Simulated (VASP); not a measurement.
## Geometry relaxation, with input and output: Ga4As3N (part 6 of 6)

Continued. System: Ga4As3N (Cm, 8 atoms in the cell). Method: Kohn-Sham DFT of a periodic cell, PBEsol, VASP PAW PBE potentials, recommended, no spin polarisation (VASP 6.6.1); cutoff 200 eV, 7×7×4 k-mesh, Gaussian smearing of 0.02 eV. 

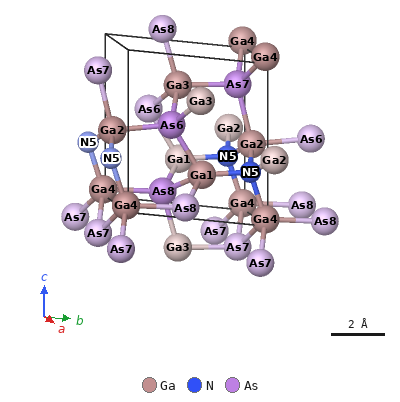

The geometry at step 33, counting from 0 (ball-and-stick view of the cell of the calculation, seen slightly off an axis; neighbours outside the cell are drawn fainter; atoms are numbered from 1 in the order of the input).

Trajectory as extended XYZ, continued
```
8
Lattice="-0.0000 -2.5427 -2.5427 2.5207 5.0947 -2.5520 5.0742 -2.5599 2.5599" Properties=species:S:1:pos:R:3:forces:R:3 step=28 energy=-41.82669
Ga    2.7338    0.2206   -2.7634   -0.0124   0.0107  -0.0107
Ga    4.7411    2.5484   -2.5484    0.0028   0.0058  -0.0058
Ga    5.0208   -0.0855    0.0855    0.0073   0.0089  -0.0089
Ga    2.6935    2.3881   -4.9308   -0.0009  -0.0143   0.0143
N     3.8434    1.2979   -3.8406    0.0044   0.0101  -0.0101
As    3.6451   -1.2664   -1.2764    0.0097  -0.0050   0.0050
As    6.3085    1.2794   -1.2794   -0.0069  -0.0042   0.0042
As    1.3687    1.2407   -1.2407   -0.0040  -0.0119   0.0119
8
Lattice="-0.0000 -2.5427 -2.5427 2.5207 5.0947 -2.5520 5.0741 -2.5598 2.5598" Properties=species:S:1:pos:R:3:forces:R:3 step=29 energy=-41.82669
Ga    2.7337    0.2207   -2.7634   -0.0093   0.0076  -0.0076
Ga    4.7410    2.5484   -2.5484    0.0022   0.0040  -0.0040
Ga    5.0208   -0.0855    0.0855    0.0064   0.0106  -0.0106
Ga    2.6935    2.3881   -4.9308   -0.0041  -0.0130   0.0130
N     3.8433    1.2978   -3.8406    0.0054   0.0116  -0.0116
As    3.6451   -1.2663   -1.2765    0.0097  -0.0053   0.0053
As    6.3084    1.2794   -1.2794   -0.0055  -0.0040   0.0040
As    1.3687    1.2406   -1.2406   -0.0050  -0.0116   0.0116
8
Lattice="-0.0000 -2.5429 -2.5429 2.5204 5.0948 -2.5518 5.0744 -2.5601 2.5601" Properties=species:S:1:pos:R:3:forces:R:3 step=31 energy=-41.82673
Ga    2.7332    0.2210   -2.7639   -0.0052  -0.0002   0.0002
Ga    4.7410    2.5485   -2.5485    0.0027   0.0026  -0.0026
Ga    5.0211   -0.0856    0.0856    0.0046   0.0007  -0.0007
Ga    2.6933    2.3875   -4.9304   -0.0106  -0.0075   0.0075
N     3.8432    1.2978   -3.8407    0.0074   0.0079  -0.0079
As    3.6454   -1.2665   -1.2764    0.0077   0.0018  -0.0018
As    6.3080    1.2790   -1.2790    0.0029   0.0003  -0.0003
As    1.3687    1.2402   -1.2402   -0.0094  -0.0057   0.0057
8
Lattice="-0.0000 -2.5430 -2.5430 2.5203 5.0946 -2.5517 5.0739 -2.5599 2.5599" Properties=species:S:1:pos:R:3:forces:R:3 step=33 energy=-41.82676
Ga    2.7325    0.2212   -2.7642    0.0030  -0.0013   0.0013
Ga    4.7408    2.5486   -2.5486    0.0025   0.0023  -0.0023
Ga    5.0210   -0.0855    0.0855    0.0011  -0.0014   0.0014
Ga    2.6928    2.3868   -4.9298   -0.0107  -0.0015   0.0015
N     3.8433    1.2980   -3.8410    0.0042  -0.0009   0.0009
As    3.6456   -1.2663   -1.2766    0.0039   0.0041  -0.0041
As    6.3075    1.2790   -1.2790    0.0040   0.0025  -0.0025
As    1.3684    1.2397   -1.2397   -0.0081  -0.0037   0.0037
8
Lattice="-0.0000 -2.5430 -2.5430 2.5203 5.0946 -2.5516 5.0739 -2.5599 2.5599" Properties=species:S:1:pos:R:3:forces:R:3 step=34 energy=-41.82676
Ga    2.7324    0.2212   -2.7642    0.0030  -0.0003   0.0003
Ga    4.7408    2.5487   -2.5487    0.0029   0.0025  -0.0025
Ga    5.0210   -0.0854    0.0854    0.0016  -0.0012   0.0012
Ga    2.6928    2.3868   -4.9297   -0.0115  -0.0015   0.0015
N     3.8433    1.2981   -3.8410    0.0036  -0.0024   0.0024
As    3.6456   -1.2663   -1.2766    0.0033   0.0038  -0.0038
As    6.3074    1.2790   -1.2790    0.0040   0.0025  -0.0025
As    1.3684    1.2396   -1.2396   -0.0071  -0.0035   0.0035
8
Lattice="-0.0000 -2.5431 -2.5431 2.5205 5.0949 -2.5518 5.0739 -2.5599 2.5599" Properties=species:S:1:pos:R:3:forces:R:3 step=36 energy=-41.82677
Ga    2.7324    0.2213   -2.7645    0.0027   0.0018  -0.0018
Ga    4.7412    2.5490   -2.5490    0.0040   0.0038  -0.0038
Ga    5.0213   -0.0854    0.0854    0.0011   0.0001  -0.0001
Ga    2.6925    2.3866   -4.9297   -0.0080  -0.0005   0.0005
N     3.8438    1.2983   -3.8414   -0.0004  -0.0065   0.0065
As    3.6460   -1.2661   -1.2770    0.0017   0.0030  -0.0030
As    6.3077    1.2793   -1.2793    0.0009   0.0016  -0.0016
As    1.3681    1.2394   -1.2394   -0.0020  -0.0033   0.0033
```

The run was set up as follows.

INCAR
```
PREC = Accurate
ENCUT = 200
EDIFF = 1E-6
ISMEAR = 0
SIGMA = 0.02
LREAL = False
LASPH = True
NELM = 60
ALGO = Normal
ISIF = 3
LWAVE = False
LCHARG = False
GGA = PS
IBRION = 2
NSW = 60
EDIFFG = -0.01
KPAR = 2
```

KPOINTS
```
Automatic mesh
0
Gamma
  7 7 4
```

POSCAR
```
Ga4As3N
1.0
    0.0000000000     -2.7196934400     -2.7196934400
    2.7196934400      5.4393868800     -2.7196934400
    5.4393868800     -2.7196934400      2.7196934400
Ga N As
4 1 3
Direct
    0.7500000000      0.5000000000      0.2500000000
    0.5000000000      0.0000000000      0.5000000000
    0.2500000000      0.5000000000      0.7500000000
    0.0000000000      0.0000000000      0.0000000000
    0.9375000000      0.8750000000      0.3125000000
    0.6875000000      0.3750000000      0.5625000000
    0.4375000000      0.8750000000      0.8125000000
    0.1875000000      0.3750000000      0.0625000000
```

Run as:
```bash
cat potpaw_PBE.64/Ga_d/POTCAR potpaw_PBE.64/N/POTCAR potpaw_PBE.64/As/POTCAR > POTCAR
mpirun -np 2 vasp_std > vasp.out
```

Summary

| quantity | value |
| --- | --- |
| outcome | converged |
| space group (tolerance 0.01 Å) | Cm (8) |
| electrons treated | 72 |
| free energy | −41.8268 eV |
| Fermi energy | 6.380 eV |
| gap on the k-point mesh | none (metallic) |
| pressure | −0.02 GPa |
| final volume | 131.49 Å³ |
| largest force (length of the vector) at the end | 0.009 eV/Å |
| final cell | a = 3.597 Å, b = 6.231 Å, c = 6.233 Å, α = 100.06°, β = 90.00°, γ = 106.77° |
| hardware | 2 threads of AMD EPYC (Zen 3), 64 GiB of memory available, shared host |
| wall time | 20 min (CPU time 38 min) |
| peak memory | 0.19 GiB |

Notes

The volume changed by more than 5 % on the plane waves of the start, so the result carries a basis error; a second relaxation from the end is advised.

Follow-up:

There is a fault in the input of the VASP run above. ENCUT = 200 eV lies below the default cutoff (ENMAX) of the N potential. An incomplete basis shows most in the stress, where it acts as a false pressure (Pulay stress), and so also in a relaxed cell. The usual choice for stresses is about 1.3 times the largest ENMAX.

So the calculation was run again with this line in the INCAR, and nothing else changed:

```
ENCUT = 520
```

|  | first run | second run |
| --- | --- | --- |
| relaxed volume per atom (Å³) | 16.44 | 19.42 |
| relaxed length of the first cell vector (Å) | 3.597 | 3.805 |
| relaxed length of the second cell vector (Å) | 6.231 | 6.568 |
| relaxed length of the third cell vector (Å) | 6.233 | 6.604 |

With the change the relaxed volume per atom grows by 2.98 Å³ (18 %). As far as this setting goes, the second run's values are the better ones. The other settings and the input cell are as before, and weren't tested.

Both runs used VASP 6.6.1, the later one in a build with local bug fixes that don't change this comparison. The second took 131 min on one core of an Intel Xeon Platinum 8375C, on a shared host.
